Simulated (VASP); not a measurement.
**Geometry relaxation of HfTeSe$_{5}$ (part 2 of 2)**

The same run, continued: HfTeSe$_{5}$ (7 atoms in the cell); Kohn-Sham DFT of a periodic cell, PBE, VASP PAW PBE potentials, recommended, no spin polarisation (VASP 6.6.1); cutoff 520 eV, 8×8×4 k-mesh, Gaussian smearing of 0.1 eV. The structure was built on a prototype by a generator; it need not be a known phase.

Geometry of the input (Å; fractional positions):
```
4.0919  0.0000  0.0000
0.0000  4.0919  0.0000
0.0000  0.0000  11.9142
Hf 0.0000  0.0000  0.5000
Te 0.5000  0.5000  0.0000
Se 0.0000  0.5000  0.3434
Se 0.0000  0.5000  0.6566
Se 0.5000  0.0000  0.3434
Se 0.5000  0.0000  0.6566
Se 0.0000  0.0000  0.0000
```

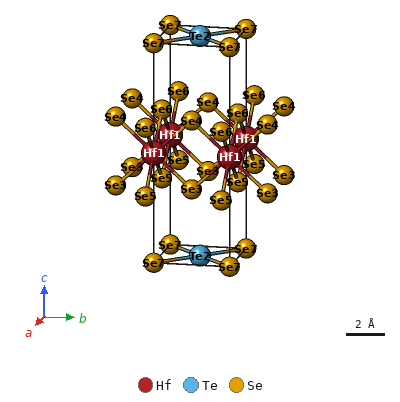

Fig. 1: The geometry at step 1, counting from 0 (ball-and-stick view of the cell of the calculation, seen slightly off an axis; bonded neighbours outside the cell are drawn too; atoms are numbered from 1 in the order of the input).

## Parts of OUTCAR, continued
```
  FORCE on cell =-STRESS in cart. coord.  units (eV):
  Direction    XX          YY          ZZ          XY          YZ          ZX
  --------------------------------------------------------------------------------------
  -------------------------------------------------------------------------------------
  Total       -0.0436335     -0.0436335     -0.0179532      0.0000000      0.0000000     -0.0000000
  in kB       -0.3504410     -0.3504410     -0.1441903      0.0000000      0.0000000     -0.0000000
  external PRESSURE =      -0.2816907 kB  Pullay stress =       0.0000000 kB

 VOLUME and BASIS-vectors are now :
 -----------------------------------------------------------------------------
  energy-cutoff  :      520.00
  volume of cell :      199.49
      direct lattice vectors                 reciprocal lattice vectors
     4.091907443  0.000000000  0.000000000     0.244384804  0.000000000  0.000000000
     0.000000000  4.091907443  0.000000000     0.000000000  0.244384804  0.000000000
     0.000000000  0.000000000 11.914177487     0.000000000  0.000000000  0.083933616

 POSITION                                       TOTAL-FORCE (eV/Angst)
 -----------------------------------------------------------------------------------
      0.00000      0.00000      5.95709         0.000000      0.000000      0.000000
      2.04595      2.04595      0.00000         0.000000      0.000000      0.000000
      0.00000      2.04595      4.09135         0.000000      0.000000      0.007733
      0.00000      2.04595      7.82282        -0.000000     -0.000000     -0.007733
      2.04595      0.00000      4.09135         0.000000     -0.000000      0.007733
      2.04595      0.00000      7.82282         0.000000      0.000000     -0.007733
      0.00000      0.00000      0.00000         0.000000      0.000000      0.000000
 -----------------------------------------------------------------------------------
    total drift:                                0.000000      0.000000      0.000000

  FREE ENERGIE OF THE ION-ELECTRON SYSTEM (eV)
  ---------------------------------------------------
  free  energy   TOTEN  =       -32.7730391292 eV

  energy  without entropy=      -32.7507046447  energy(sigma->0) =      -32.76187189

--------------------------------------- Ionic step        2  -------------------------------------------

 number of electron      46.0000008 magnetization

 Free energy of the ion-electron system (eV)
  ---------------------------------------------------
  ext. energy  EPLUGINS =         0.00000000
  ---------------------------------------------------
  free energy    TOTEN  =       -32.77305392 eV

  energy without entropy =      -32.75075458  energy(sigma->0) =      -32.76190425

 E-fermi :   3.2282     XC(G=0):  -8.9080

 val. band max:        3.2225307193   @ k =   0.3750   0.1250   0.0000
 cond. band min:       3.2339324856   @ k =   0.3750   0.1250   0.2500
 fundamental gap:      0.0114017663
 Fermi energy:         3.2282496068

 k-point     1 :       0.0000    0.0000    0.0000
  band No.  band energies     occupation
      1     -28.5301      2.00000
      2     -28.5301      2.00000
      3     -28.5004      2.00000
      4     -11.8071      2.00000
      5     -11.2872      2.00000
      6     -10.6643      2.00000
      7      -8.0206      2.00000
      8      -7.6363      2.00000
      9      -5.5103      2.00000
     10      -2.2860      2.00000
     11      -1.7159      2.00000
     12      -1.7159      2.00000
     13      -1.1039      2.00000
     14      -1.1039      2.00000
     15      -0.5185      2.00000
     16      -0.4066      2.00000
     17      -0.4066      2.00000
     18       0.5249      2.00000
     19       0.7407      2.00000
     20       3.1304      1.83379
     21       3.2214      1.07713
     22       3.9731      0.00000
     23       3.9731      0.00000
     24       4.2001      0.00000
     25       4.7270      0.00000
     26       4.7913      0.00000
     27       4.7913      0.00000

 k-point     2 :       0.1250    0.0000    0.0000
  band No.  band energies     occupation
      1     -28.5355      2.00000
      2     -28.5298      2.00000
      3     -28.4993      2.00000
      4     -11.6934      2.00000
      5     -11.1976      2.00000
      6     -10.5592      2.00000
      7      -8.2042      2.00000
      8      -7.8844      2.00000
      9      -5.8374      2.00000
     10      -2.1549      2.00000
     11      -1.6013      2.00000
     12      -1.4479      2.00000
     13      -1.1049      2.00000
     14      -0.9893      2.00000
     15      -0.4104      2.00000
     16      -0.2638      2.00000
     17      -0.1535      2.00000
     18       0.5428      2.00000
     19       0.8121      2.00000
     20       2.8348      2.00000
     21       3.2385      0.88444
     22       3.6068      0.00000
     23       3.7675      0.00000
     24       3.9182      0.00000
     25       3.9989      0.00000
     26       4.3924      0.00000
     27       5.3660      0.00000

 k-point     3 :       0.2500    0.0000    0.0000
  band No.  band energies     occupation
      1     -28.5485      2.00000
      2     -28.5290      2.00000
      3     -28.4966      2.00000
      4     -11.3616      2.00000
      5     -10.9317      2.00000
      6     -10.2583      2.00000
      7      -8.7058      2.00000
      8      -8.4869      2.00000
      9      -6.5973      2.00000
     10      -1.7769      2.00000
     11      -1.2714      2.00000
     12      -0.9959      2.00000
     13      -0.7870      2.00000
     14      -0.6486      2.00000
     15      -0.0953      2.00000
     16       0.1584      2.00000
     17       0.4120      2.00000
     18       0.5646      2.00000
     19       1.0021      2.00000
     20       2.1893      2.00000
     21       2.6614      2.00000
     22       2.7373      2.00000
     23       2.7526      2.00000
     24       3.3542      0.07482
     25       3.4462      0.00205
     26       4.3332      0.00000
     27       4.5561      0.00000

 k-point     4 :       0.3750    0.0000    0.0000
  band No.  band energies     occupation
      1     -28.5614      2.00000
      2     -28.5283      2.00000
      3     -28.4939      2.00000
      4     -10.8422      2.00000
      5     -10.5007      2.00000
      6      -9.8316      2.00000
      7      -9.3944      2.00000
      8      -9.2074      2.00000
      9      -7.4103      2.00000
     10      -1.2625      2.00000
     11      -0.7969      2.00000
     12      -0.6586      2.00000
     13      -0.0916      2.00000
     14      -0.0142      2.00000
     15       0.2788      2.00000
     16       0.4226      2.00000
     17       0.8277      2.00000
     18       1.1829      2.00000
     19       1.3340      2.00000
     20       1.6028      2.00000
     21       1.7568      2.00000
     22       1.7644      2.00000
     23       1.8026      2.00000
     24       2.3833      2.00000
     25       2.7223      2.00000
     26       3.2353      0.92086
     27       3.5118      0.00006

 k-point     5 :       0.5000    0.0000    0.0000
  band No.  band energies     occupation
      1     -28.5668      2.00000
      2     -28.5280      2.00000
      3     -28.4928      2.00000
      4     -10.3069      2.00000
      5     -10.0125      2.00000
      6      -9.9993      2.00000
      7      -9.8052      2.00000
      8      -9.5627      2.00000
      9      -7.8237      2.00000
     10      -0.9784      2.00000
     11      -0.4899      2.00000
     12      -0.2542      2.00000
     13       0.0039      2.00000
     14       0.3990      2.00000
     15       0.6096      2.00000
     16       0.7276      2.00000
     17       0.9259      2.00000
     18       1.2082      2.00000
     19       1.2535      2.00000
     20       1.3233      2.00000
     21       1.4230      2.00000
     22       1.5095      2.00000
     23       1.9812      2.00000
     24       2.1298      2.00000
     25       2.3218      2.00000
     26       2.3669      2.00000
     27       2.4106      2.00000

 [... the levels of 18 k-points are left out ...]

 k-point    24 :       0.5000    0.1250    0.2500
  band No.  band energies     occupation
      1     -28.5664      2.00000
      2     -28.5333      2.00000
      3     -28.4917      2.00000
      4     -10.2247      2.00000
      5      -9.9697      2.00000
      6      -9.9541      2.00000
      7      -9.7910      2.00000
      8      -9.5061      2.00000
      9      -7.7381      2.00000
     10      -1.3574      2.00000
     11      -1.1509      2.00000
     12      -0.8244      2.00000
     13      -0.6293      2.00000
     14      -0.0723      2.00000
     15       0.0317      2.00000
     16       0.1538      2.00000
     17       0.4811      2.00000
     18       0.6436      2.00000
     19       1.2627      2.00000
     20       1.6764      2.00000
     21       1.8203      2.00000
     22       2.0336      2.00000
     23       2.1161      2.00000
     24       2.6158      2.00000
     25       3.0660      1.97828
     26       3.7971      0.00000
     27       4.3031      0.00000

 [... further k-points ...]

------------------------ aborting loop because EDIFF is reached ----------------------------------------

  FORCE on cell =-STRESS in cart. coord.  units (eV):
  Direction    XX          YY          ZZ          XY          YZ          ZX
  --------------------------------------------------------------------------------------
  -------------------------------------------------------------------------------------
  Total       -0.0009569     -0.0009569      0.0118746      0.0000000      0.0000000     -0.0000000
  in kB       -0.0076887     -0.0076887      0.0954121      0.0000000      0.0000000     -0.0000000
  external PRESSURE =       0.0266782 kB  Pullay stress =       0.0000000 kB

 VOLUME and BASIS-vectors are now :
 -----------------------------------------------------------------------------
  energy-cutoff  :      520.00
  volume of cell :      199.40
      direct lattice vectors                 reciprocal lattice vectors
     4.091169147  0.000000000 -0.000000000     0.244428906  0.000000000 -0.000000000
     0.000000000  4.091169147  0.000000000     0.000000000  0.244428906  0.000000000
     0.000000000  0.000000000 11.913293004     0.000000000  0.000000000  0.083939848

 POSITION                                       TOTAL-FORCE (eV/Angst)
 -----------------------------------------------------------------------------------
      0.00000      0.00000      5.95665        -0.000000      0.000000      0.000000
      2.04558      2.04558     -0.00000        -0.000000      0.000000      0.000000
      0.00000      2.04558      4.09128         0.000000      0.000000      0.003746
      4.09117      2.04558      7.82202        -0.000000     -0.000000     -0.003746
      2.04558      4.09117      4.09128         0.000000      0.000000      0.003746
      2.04558      0.00000      7.82202        -0.000000      0.000000     -0.003746
      0.00000      0.00000     -0.00000        -0.000000      0.000000      0.000000
 -----------------------------------------------------------------------------------
    total drift:                                0.000000      0.000000      0.000000

  FREE ENERGIE OF THE ION-ELECTRON SYSTEM (eV)
  ---------------------------------------------------
  free  energy   TOTEN  =       -32.7730539167 eV

  energy  without entropy=      -32.7507545782  energy(sigma->0) =      -32.76190425

 reached required accuracy - stopping structural energy minimisation
```

## CONTCAR
```
HfTeSe5
   1.00000000000000
     4.0911691471731215    0.0000000000000000   -0.0000000000000000
     0.0000000000000000    4.0911691471731215    0.0000000000000000
     0.0000000000000000    0.0000000000000000   11.9132930036159976
  Hf              Te              Se
     1     1     5
Direct
     0.0000000000000000    0.0000000000000000    0.5000000000000000
     0.5000000000000000    0.5000000000000000    0.0000000000000000
     0.0000000000000000    0.5000000000000000    0.3434210038330565
     1.0000000000000000    0.5000000000000000    0.6565789961669435
     0.5000000000000000    1.0000000000000000    0.3434210038330565
     0.5000000000000000    0.0000000000000000    0.6565789961669435
     0.0000000000000000    0.0000000000000000    0.0000000000000000

  0.00000000E+00  0.00000000E+00  0.00000000E+00
  0.00000000E+00  0.00000000E+00  0.00000000E+00
  0.00000000E+00  0.00000000E+00  0.00000000E+00
  0.00000000E+00  0.00000000E+00  0.00000000E+00
  0.00000000E+00  0.00000000E+00  0.00000000E+00
  0.00000000E+00  0.00000000E+00  0.00000000E+00
  0.00000000E+00  0.00000000E+00  0.00000000E+00
```

## Trajectory as extended XYZ (Å, eV, eV/Å), 2 frames, from step=0 to step=1
```
7
Lattice="4.0919 0.0000 0.0000 0.0000 4.0919 0.0000 0.0000 0.0000 11.9142" Properties=species:S:1:pos:R:3:forces:R:3 step=0 energy=-32.77304
Hf    0.0000    0.0000    5.9571    0.0000   0.0000   0.0000
Te    2.0460    2.0460    0.0000    0.0000   0.0000   0.0000
Se    0.0000    2.0460    4.0914    0.0000   0.0000   0.0077
Se    0.0000    2.0460    7.8228    0.0000   0.0000  -0.0077
Se    2.0460    0.0000    4.0914    0.0000   0.0000   0.0077
Se    2.0460    0.0000    7.8228    0.0000   0.0000  -0.0077
Se    0.0000    0.0000    0.0000    0.0000   0.0000   0.0000
7
Lattice="4.0912 0.0000 -0.0000 0.0000 4.0912 0.0000 0.0000 0.0000 11.9133" Properties=species:S:1:pos:R:3:forces:R:3 step=1 energy=-32.77305
Hf    0.0000    0.0000    5.9566    0.0000   0.0000   0.0000
Te    2.0456    2.0456    0.0000    0.0000   0.0000   0.0000
Se    0.0000    2.0456    4.0913    0.0000   0.0000   0.0037
Se    4.0912    2.0456    7.8220    0.0000   0.0000  -0.0037
Se    2.0456    4.0912    4.0913    0.0000   0.0000   0.0037
Se    2.0456    0.0000    7.8220    0.0000   0.0000  -0.0037
Se    0.0000    0.0000    0.0000    0.0000   0.0000   0.0000
```

## Results in brief

| quantity | value |
| --- | --- |
| outcome | converged |
| space group (tolerance 0.01 Å) | P4/mmm (123) |
| electrons treated | 46 |
| free energy | −32.7731 eV |
| gap on the k-point mesh | none (metallic) |
| pressure | 0.00 GPa |
| final volume | 199.40 Å³ |
| largest force (length of the vector) at the end | 0.004 eV/Å |
| final cell | a = 4.091 Å, b = 4.091 Å, c = 11.913 Å, α = 90.00°, β = 90.00°, γ = 90.00° |
| wall time | 75 s (CPU time 4.7 min) |
| peak memory | 0.44 GiB |

Spin–orbit coupling is left out, which matters for Hf.

Hardware: 4 MPI ranks of Intel Xeon Platinum 8488C (Sapphire Rapids). The host was shared with other jobs.

A second look at the settings:

The output of the VASP run above holds a warning:

```
Your highest band is occupied at some k-points! Unless you are
performing a calculation for an insulator or semiconductor, without
unoccupied bands, you have included TOO FEW BANDS!! Please increase
the parameter NBANDS in file INCAR to ensure that the highest band
is unoccupied at all k-points. It is always recommended to include
a few unoccupied bands to accelerate the convergence of
molecular-dynamics runs (even for insulators or semiconductors),
since the presence of unoccupied bands improves wavefunction
prediction and helps to suppress 'band-crossings'.
```

With 27 bands the highest one wasn't always empty. A run without an empty band can't tell whether further states should be occupied, and if they should, its results are off.

So the calculation was run again with this line in the INCAR, and nothing else changed:

```
NBANDS = 38
```

The warning no longer appears.

|  | first run | second run |
| --- | --- | --- |
| energy per atom, σ → 0 (eV) | -4.6803 | -4.6803 |
| relaxed volume per atom (Å³) | 28.49 | 28.49 |
| relaxed length of the first cell vector (Å) | 4.091 | 4.091 |
| relaxed length of the third cell vector (Å) | 11.913 | 11.913 |

Here the values hardly move, which could only be known by checking.

Both runs used VASP 6.6.1, the later one in a build with local bug fixes. The second took 220 s on one core of an Intel Xeon 6975P-C, on a shared host.

The calculation was launched with:

```sh
cat potpaw_PBE.64/Hf_pv/POTCAR potpaw_PBE.64/Te/POTCAR potpaw_PBE.64/Se/POTCAR > POTCAR
mpirun -np 4 vasp_std > vasp.out
```
